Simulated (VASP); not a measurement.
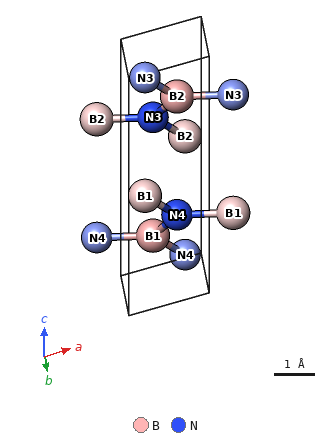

*The structure as given in the input (ball-and-stick view of the cell of the calculation, seen at an oblique angle; neighbours outside the cell are drawn fainter; atoms are numbered from 1 in the order of the input).*

**Geometry relaxation of BN (part 1 of 3)**

System: BN (P6₃/mmc, 4 atoms in the cell).
Method: Kohn-Sham DFT of a periodic cell, PBE with D3(BJ), VASP PAW PBE potentials, recommended, no spin polarisation (VASP 6.6.1).

The structure derives from an entry of the Crystallography Open Database.

**OSZICAR**
```
N       E                     dE             d eps       ncg     rms          rms(c)
DAV:   1     0.371904660623E+02    0.37190E+02   -0.68352E+03  2656   0.901E+02
DAV:   2    -0.358748272678E+02   -0.73065E+02   -0.66778E+02  3704   0.209E+02
DAV:   3    -0.385467628048E+02   -0.26719E+01   -0.26614E+01  3288   0.425E+01
DAV:   4    -0.385694381491E+02   -0.22675E-01   -0.22666E-01  3236   0.429E+00
DAV:   5    -0.385697758068E+02   -0.33766E-03   -0.33761E-03  3312   0.498E-01    0.111E+01
RMM:   6    -0.354263472692E+02    0.31434E+01   -0.67794E+00  2592   0.190E+01    0.525E+00
RMM:   7    -0.351791984466E+02    0.24715E+00   -0.14462E+00  2592   0.896E+00    0.330E+00
RMM:   8    -0.351280933494E+02    0.51105E-01   -0.40478E-01  2592   0.512E+00    0.989E-01
RMM:   9    -0.350979741837E+02    0.30119E-01   -0.51883E-02  2592   0.192E+00    0.207E-01
RMM:  10    -0.351012950860E+02   -0.33209E-02   -0.33784E-02  2592   0.137E+00    0.308E-01
RMM:  11    -0.350992490921E+02    0.20460E-02   -0.32502E-03  2592   0.488E-01    0.131E-01
RMM:  12    -0.350990607820E+02    0.18831E-03   -0.22023E-03  2592   0.359E-01    0.122E-02
RMM:  13    -0.350990861986E+02   -0.25417E-04   -0.16454E-04  2600   0.118E-01    0.243E-02
RMM:  14    -0.350990780897E+02    0.81089E-05   -0.13086E-05  2594   0.333E-02    0.151E-02
RMM:  15    -0.350990738342E+02    0.42555E-05   -0.86577E-06  2592   0.233E-02    0.422E-03
RMM:  16    -0.350990737386E+02    0.95645E-07   -0.36893E-06  2597   0.144E-02    0.125E-03
RMM:  17    -0.350990738335E+02   -0.94916E-07   -0.21829E-07  1878   0.400E-03
   1 F= -.35666753E+02 E0= -.35666753E+02  d E =-.356668E+02
       N       E                     dE             d eps       ncg     rms          rms(c)
DAV:   1    -0.353426485916E+02   -0.24357E+00   -0.63404E+00  2884   0.244E+01    0.298E+00
RMM:   2    -0.351167784494E+02    0.22587E+00   -0.46885E-01  2592   0.559E+00    0.988E-01
RMM:   3    -0.350992314242E+02    0.17547E-01   -0.15419E-01  2592   0.312E+00    0.339E-01
RMM:   4    -0.350954537702E+02    0.37777E-02   -0.12863E-02  2592   0.105E+00    0.135E-01
RMM:   5    -0.350948965830E+02    0.55719E-03   -0.26423E-03  2592   0.431E-01    0.608E-02
RMM:   6    -0.350949626299E+02   -0.66047E-04   -0.60691E-04  2592   0.201E-01    0.690E-02
RMM:   7    -0.350949380309E+02    0.24599E-04   -0.11383E-04  2592   0.997E-02    0.212E-02
RMM:   8    -0.350949398749E+02   -0.18441E-05   -0.28444E-05  2592   0.448E-02    0.616E-03
RMM:   9    -0.350949397625E+02    0.11242E-06   -0.26816E-06  2612   0.157E-02    0.457E-03
RMM:  10    -0.350949396062E+02    0.15625E-06   -0.22307E-06  2592   0.116E-02    0.210E-03
RMM:  11    -0.350949395021E+02    0.10414E-06   -0.19929E-07  1874   0.412E-03    0.352E-04
RMM:  12    -0.350949395213E+02   -0.19228E-07   -0.41243E-08  1705   0.144E-03
   2 F= -.35707904E+02 E0= -.35707904E+02  d E =-.411506E-01
       N       E                     dE             d eps       ncg     rms          rms(c)
DAV:   1    -0.351433863513E+02   -0.48447E-01   -0.59223E-01  2912   0.737E+00    0.919E-01
RMM:   2    -0.351214545268E+02    0.21932E-01   -0.44053E-02  2592   0.171E+00    0.294E-01
RMM:   3    -0.351197654967E+02    0.16890E-02   -0.13519E-02  2592   0.917E-01    0.105E-01
RMM:   4    -0.351193679428E+02    0.39755E-03   -0.12454E-03  2592   0.321E-01    0.409E-02
RMM:   5    -0.351193072625E+02    0.60680E-04   -0.24287E-04  2592   0.128E-01    0.177E-02
RMM:   6    -0.351193140030E+02   -0.67405E-05   -0.59983E-05  2592   0.626E-02    0.210E-02
RMM:   7    -0.351193115961E+02    0.24069E-05   -0.21151E-05  2592   0.396E-02    0.633E-03
RMM:   8    -0.351193110874E+02    0.50871E-06   -0.13393E-06  2593   0.112E-02    0.267E-03
RMM:   9    -0.351193108482E+02    0.23921E-06   -0.50675E-07  2275   0.563E-03    0.897E-04
RMM:  10    -0.351193108380E+02    0.10179E-07   -0.13250E-07  1753   0.284E-03
   3 F= -.35718077E+02 E0= -.35718077E+02  d E =-.513237E-01
       N       E                     dE             d eps       ncg     rms          rms(c)
DAV:   1    -0.352797479559E+02   -0.16044E+00   -0.44652E+00  2600   0.187E+01    0.164E+00
RMM:   2    -0.351859793552E+02    0.93769E-01   -0.12123E-01  2592   0.287E+00    0.765E-01
RMM:   3    -0.351613081130E+02    0.24671E-01   -0.72379E-02  2592   0.210E+00    0.267E-01
RMM:   4    -0.351592387331E+02    0.20694E-02   -0.68937E-03  2592   0.756E-01    0.704E-02
RMM:   5    -0.351591259677E+02    0.11277E-03   -0.13686E-03  2592   0.304E-01    0.355E-02
RMM:   6    -0.351591484096E+02   -0.22442E-04   -0.18995E-04  2606   0.123E-01    0.205E-02
RMM:   7    -0.351591378906E+02    0.10519E-04   -0.34812E-05  2592   0.534E-02    0.604E-03
RMM:   8    -0.351591384381E+02   -0.54749E-06   -0.12746E-05  2592   0.301E-02    0.347E-03
RMM:   9    -0.351591382770E+02    0.16113E-06   -0.23842E-06  2591   0.132E-02    0.258E-03
RMM:  10    -0.351591384113E+02   -0.13435E-06   -0.76184E-07  2453   0.712E-03    0.697E-04
RMM:  11    -0.351591383180E+02    0.93368E-07   -0.75900E-08  1716   0.243E-03
   4 F= -.35774454E+02 E0= -.35774454E+02  d E =-.563773E-01
       N       E                     dE             d eps       ncg     rms          rms(c)
DAV:   1    -0.354072229394E+02   -0.24808E+00   -0.88690E+00  2592   0.266E+01    0.233E+00
RMM:   2    -0.352257359074E+02    0.18149E+00   -0.24225E-01  2592   0.411E+00    0.108E+00
RMM:   3    -0.351784823861E+02    0.47254E-01   -0.13884E-01  2592   0.293E+00    0.374E-01
RMM:   4    -0.351743632790E+02    0.41191E-02   -0.12932E-02  2592   0.106E+00    0.961E-02
RMM:   5    -0.351741703871E+02    0.19289E-03   -0.25096E-03  2592   0.417E-01    0.498E-02
RMM:   6    -0.351742097408E+02   -0.39354E-04   -0.35145E-04  2607   0.169E-01    0.275E-02
RMM:   7    -0.351741905482E+02    0.19193E-04   -0.63137E-05  2592   0.728E-02    0.835E-03
RMM:   8    -0.351741914357E+02   -0.88755E-06   -0.23214E-05  2592   0.406E-02    0.474E-03
RMM:   9    -0.351741911257E+02    0.31004E-06   -0.43239E-06  2591   0.179E-02    0.344E-03
RMM:  10    -0.351741912807E+02   -0.15498E-06   -0.13328E-06  2575   0.940E-03    0.934E-04
RMM:  11    -0.351741911486E+02    0.13208E-06   -0.13288E-07  1794   0.327E-03    0.382E-04
RMM:  12    -0.351741911171E+02    0.31474E-07   -0.31211E-08  1680   0.135E-03
   5 F= -.35813314E+02 E0= -.35813314E+02  d E =-.952373E-01
       N       E                     dE             d eps       ncg     rms          rms(c)
DAV:   1    -0.351970027279E+02   -0.22812E-01   -0.10713E+00  2708   0.920E+00    0.807E-01
RMM:   2    -0.351748818284E+02    0.22121E-01   -0.28424E-02  2592   0.142E+00    0.378E-01
RMM:   3    -0.351690546984E+02    0.58271E-02   -0.17372E-02  2592   0.104E+00    0.128E-01
RMM:   4    -0.351685817991E+02    0.47290E-03   -0.15737E-03  2592   0.375E-01    0.344E-02
RMM:   5    -0.351685545627E+02    0.27236E-04   -0.32762E-04  2592   0.150E-01    0.164E-02
RMM:   6    -0.351685587076E+02   -0.41449E-05   -0.46643E-05  2607   0.613E-02    0.101E-02
RMM:   7    -0.351685563612E+02    0.23465E-05   -0.75882E-06  2592   0.254E-02    0.360E-03
RMM:   8    -0.351685563097E+02    0.51478E-07   -0.34142E-06  2592   0.153E-02    0.178E-03
RMM:   9    -0.351685562824E+02    0.27273E-07   -0.69760E-07  2525   0.711E-03
   6 F= -.35816045E+02 E0= -.35816045E+02  d E =-.979680E-01
       N       E                     dE             d eps       ncg     rms          rms(c)
DAV:   1    -0.351679180019E+02    0.63831E-03   -0.16197E-02  3200   0.113E+00    0.993E-02
RMM:   2    -0.351675804508E+02    0.33755E-03   -0.42689E-04  2592   0.174E-01    0.465E-02
RMM:   3    -0.351674913864E+02    0.89064E-04   -0.26834E-04  2592   0.128E-01    0.156E-02
RMM:   4    -0.351674844012E+02    0.69852E-05   -0.24369E-05  2592   0.467E-02    0.438E-03
RMM:   5    -0.351674840795E+02    0.32163E-06   -0.52566E-06  2592   0.189E-02    0.197E-03
RMM:   6    -0.351674839540E+02    0.12554E-06   -0.77347E-07  2546   0.781E-03    0.131E-03
RMM:   7    -0.351674839373E+02    0.16738E-07   -0.12189E-07  1708   0.319E-03
   7 F= -.35816004E+02 E0= -.35816004E+02  d E =-.979270E-01
       N       E                     dE             d eps       ncg     rms          rms(c)
DAV:   1    -0.351667400598E+02    0.74389E-03   -0.39738E-03  2948   0.634E-01    0.542E-02
RMM:   2    -0.351666848566E+02    0.55203E-04   -0.74666E-05  2592   0.786E-02    0.266E-02
RMM:   3    -0.351666725078E+02    0.12349E-04   -0.44913E-05  2592   0.539E-02    0.728E-03
RMM:   4    -0.351666714375E+02    0.10704E-05   -0.41120E-06  2592   0.193E-02    0.215E-03
RMM:   5    -0.351666717140E+02   -0.27652E-06   -0.64052E-07  2211   0.703E-03    0.109E-03
RMM:   6    -0.351666716806E+02    0.33352E-07   -0.16028E-07  1791   0.337E-03
   8 F= -.35816009E+02 E0= -.35816009E+02  d E =-.499406E-05
       N       E                     dE             d eps       ncg     rms          rms(c)
DAV:   1    -0.351671173600E+02   -0.44565E-03   -0.90827E-04  2944   0.303E-01    0.259E-02
RMM:   2    -0.351671048176E+02    0.12542E-04   -0.16644E-05  2592   0.370E-02    0.128E-02
RMM:   3    -0.351671004385E+02    0.43792E-05   -0.10223E-05  2592   0.257E-02    0.345E-03
RMM:   4    -0.351670997349E+02    0.70355E-06   -0.92950E-07  2579   0.918E-03    0.998E-04
RMM:   5    -0.351670995746E+02    0.16035E-06   -0.14382E-07  1778   0.332E-03    0.540E-04
RMM:   6    -0.351670996085E+02   -0.33941E-07   -0.32377E-08  1592   0.152E-03
   9 F= -.35816045E+02 E0= -.35816045E+02  d E =-.417305E-04
       N       E                     dE             d eps       ncg     rms          rms(c)
DAV:   1    -0.351671101359E+02   -0.10561E-04   -0.67830E-07  3176   0.825E-03    0.727E-04
RMM:   2    -0.351671101228E+02    0.13040E-07   -0.19121E-08  1415   0.127E-03
  10 F= -.35816046E+02 E0= -.35816046E+02  d E =-.417523E-04
       N       E                     dE             d eps       ncg     rms          rms(c)
DAV:   1    -0.351672734398E+02   -0.16330E-03   -0.21596E-04  2652   0.131E-01    0.124E-02
RMM:   2    -0.351672684427E+02    0.49971E-05   -0.70148E-06  2592   0.222E-02    0.536E-03
RMM:   3    -0.351672673270E+02    0.11158E-05   -0.37776E-06  2592   0.153E-02    0.188E-03
RMM:   4    -0.351672671782E+02    0.14879E-06   -0.36231E-07  2101   0.566E-03    0.618E-04
RMM:   5    -0.351672671348E+02    0.43324E-07   -0.87114E-08  1576   0.243E-03
  11 F= -.35816051E+02 E0= -.35816051E+02  d E =-.513890E-05
       N       E                     dE             d eps       ncg     rms          rms(c)
DAV:   1    -0.351677887781E+02   -0.52160E-03   -0.19401E-03  2608   0.391E-01    0.372E-02
RMM:   2    -0.351677432720E+02    0.45506E-04   -0.63413E-05  2592   0.668E-02    0.162E-02
RMM:   3    -0.351677333023E+02    0.99697E-05   -0.34343E-05  2592   0.461E-02    0.565E-03
RMM:   4    -0.351677321715E+02    0.11307E-05   -0.32796E-06  2592   0.170E-02    0.180E-03
RMM:   5    -0.351677319770E+02    0.19456E-06   -0.72339E-07  2563   0.699E-03    0.661E-04
RMM:   6    -0.351677320683E+02   -0.91315E-07   -0.16091E-07  1655   0.335E-03
  12 F= -.35816060E+02 E0= -.35816060E+02  d E =-.144906E-04
```

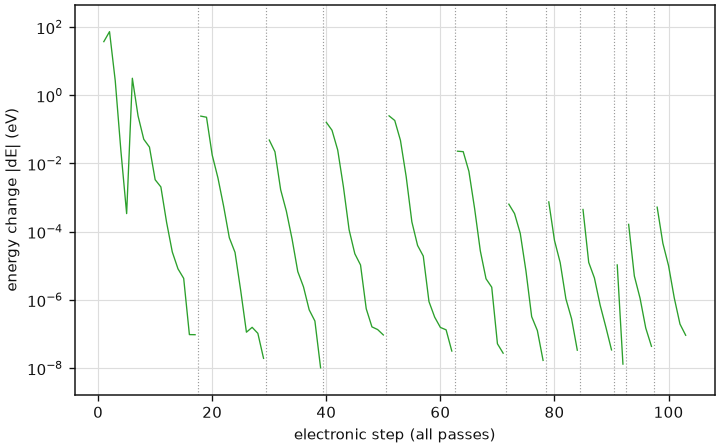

*Convergence of the self-consistent field: energy change |dE| against the electronic step. Each stretch between dotted lines is the SCF of one geometry step of a relaxation.*

The 12 ionic steps take 2 to 17 electronic steps each. The density is held fixed in the first few steps, and dE rises again when its update begins.

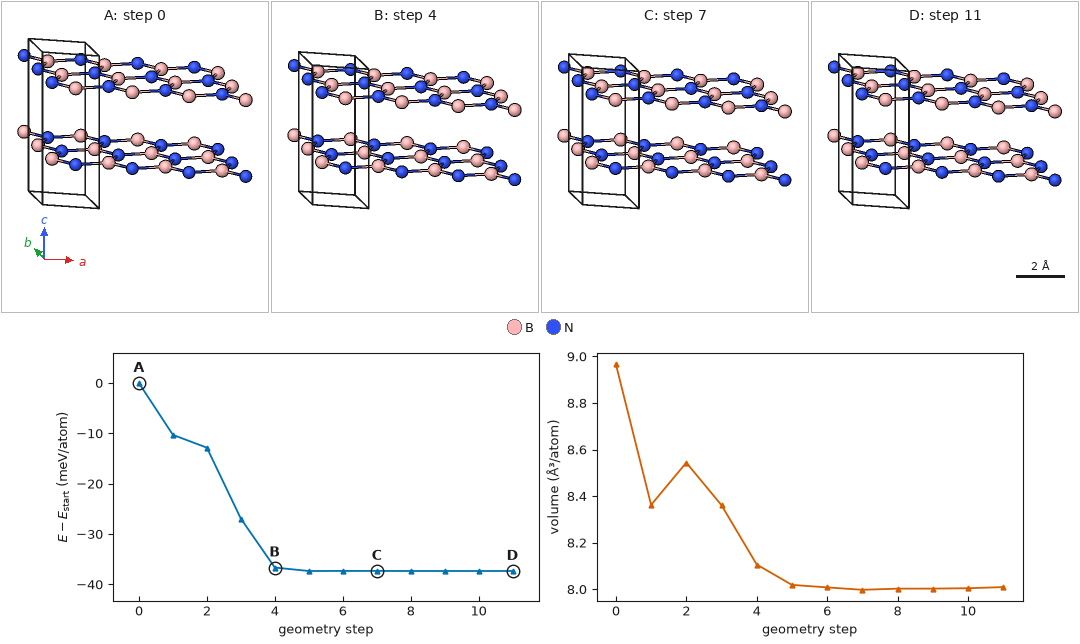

*Frames of the relaxation (ball-and-stick view of the cell of the calculation, repeated 4 × 3 × 1, seen slightly off an axis) above the curves, on which the letters mark them (steps are counted from 0).*

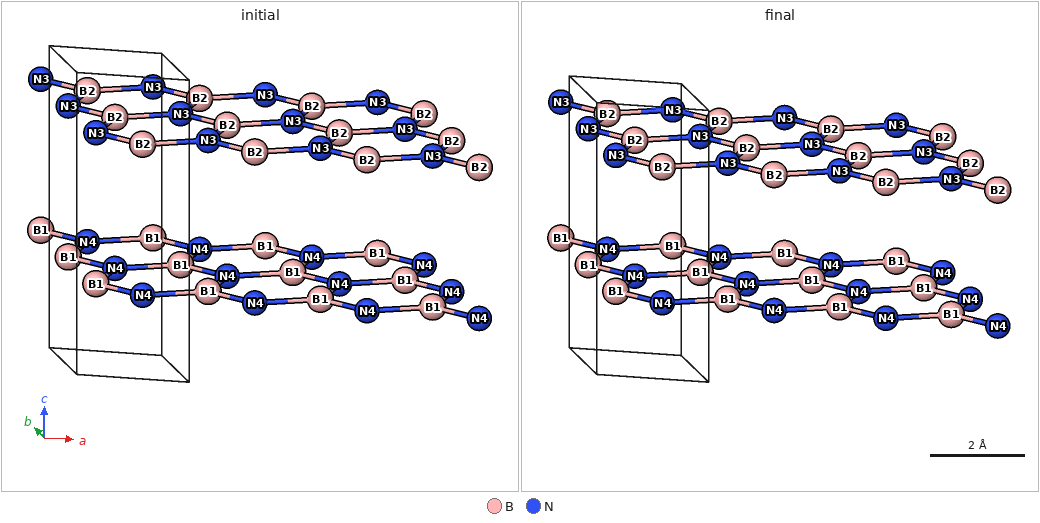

*Before (left) and after (right) the relaxation, at one scale (ball-and-stick view of the cell of the calculation, repeated 4 × 3 × 1, seen slightly off an axis).*

The energy falls by 37.3 meV per atom in 11 geometry steps. All forces vanish by symmetry, so only the cell relaxes. The atoms keep their places relative to the cell (all moves are under 0.005 Å). The drawn cell changes as follows: a = b 2.498 → 2.489 Å (−0.4 %), c 6.636 → 5.972 Å (−10.0 %); the volume changes by −10.7 %. Distances before and after: B1–N4 1.442 → 1.437 Å. The space group stays P6_3/mmc (No. 194). (Atoms are counted from 1 in the order of the input.)

**Parts of OUTCAR**
```
PREC = Accurate
   ENCUT = 350
   EDIFF = 1E-7
   ISMEAR = 0
   LREAL = F
   LASPH = T
   NELM = 100
   ISIF = 3
   GGA = PE
   IVDW = 12
   IBRION = 2
   NSW = 80
   EDIFFG = -0.002
 IVDW          = 12
 VDW_S6        =  1.00000000  s6, scaling of the dipole-dipole dispersion
 VDW_S8        =  0.78750002  s8, scaling of the dipole-quadrupole dispersion
 VDW_A1        =  0.42890000  a1, scaling of the critical radii
 VDW_A2        =  4.44070005  a2, offset of the critical radii
 VDW_RADIUS    = 50.20216178  two-body interaction cutoff (in Angstroms)
 VDW_CNRADIUS  = 21.16708996  CN, coordination number cutoff (in Angstroms)

 ion  position               nearest neighbor table
   1  0.333  0.667  0.250-   4 1.44   4 1.44   4 1.44
   2  0.667  0.333  0.750-   3 1.44   3 1.44   3 1.44
   3  0.333  0.667  0.750-   2 1.44   2 1.44   2 1.44
   4  0.667  0.333  0.250-   1 1.44   1 1.44   1 1.44

  LATTYP: Found a hexagonal cell.
 ALAT       =     2.4982400000
 C/A-ratio  =     2.6561499296

  Lattice vectors:

 A1 = (   2.4982400000,   0.0000000000,   0.0000000000)
 A2 = (  -1.2491200000,   2.1635393000,   0.0000000000)
 A3 = (   0.0000000000,   0.0000000000,   6.6357000000)

Analysis of symmetry for initial positions (statically):
=====================================================================
 Subroutine PRICEL returns:
 Original cell was already a primitive cell.

 Routine SETGRP: Setting up the symmetry group for a
 hexagonal supercell.

 Subroutine GETGRP returns: Found 24 space group operations
 (whereof 12 operations were pure point group operations)
 out of a pool of 24 trial point group operations.

The static configuration has the point symmetry D_3d.
 The point group associated with its full space group is D_6h.

Analysis of symmetry for dynamics (positions and initial velocities):
=====================================================================
 Subroutine PRICEL returns:
 Original cell was already a primitive cell.

 Routine SETGRP: Setting up the symmetry group for a
 hexagonal supercell.
```

Time and hardware: the PBE+D3(BJ) cell relaxation behind this (4 atoms in its input) took 58 s (wall time) on one MPI rank of Intel Xeon 6975P-C (Granite Rapids). Launch command: `mpirun -np 1 vasp_std > vasp.out`. The host was shared, so the time is rough.

A second look at the settings:

There is a fault in the input of the VASP run above. ENCUT = 350 eV lies below the default cutoff (ENMAX) of the N potential. An incomplete basis shows most in the stress, where it acts as a false pressure (Pulay stress), and so also in a relaxed cell. The usual choice for stresses is about 1.3 times the largest ENMAX.

So the calculation was run again with this line in the INCAR, and nothing else changed:

```
ENCUT = 520
```

|  | first run | second run |
| --- | --- | --- |
| relaxed volume per atom (Å³) | 8.01 | 8.96 |
| relaxed length of the first cell vector (Å) | 2.489 | 2.507 |
| relaxed length of the third cell vector (Å) | 5.972 | 6.586 |
| gap on the k mesh (eV) | 4.20 | 4.27 |

With the change the relaxed volume per atom grows by 0.95 Å³ (12 %) and the gap rises by 0.07 eV. As far as this setting goes, the second run's values are the better ones. The other settings and the input cell are as before, and weren't tested. The table's cell vectors are those of the input file, which needn't be the axes named or drawn above.

Both runs used VASP 6.6.1, the later one in a build with local bug fixes that don't change this comparison. The second took 138 s on one core of an Intel Xeon 6975P-C, on a shared host.
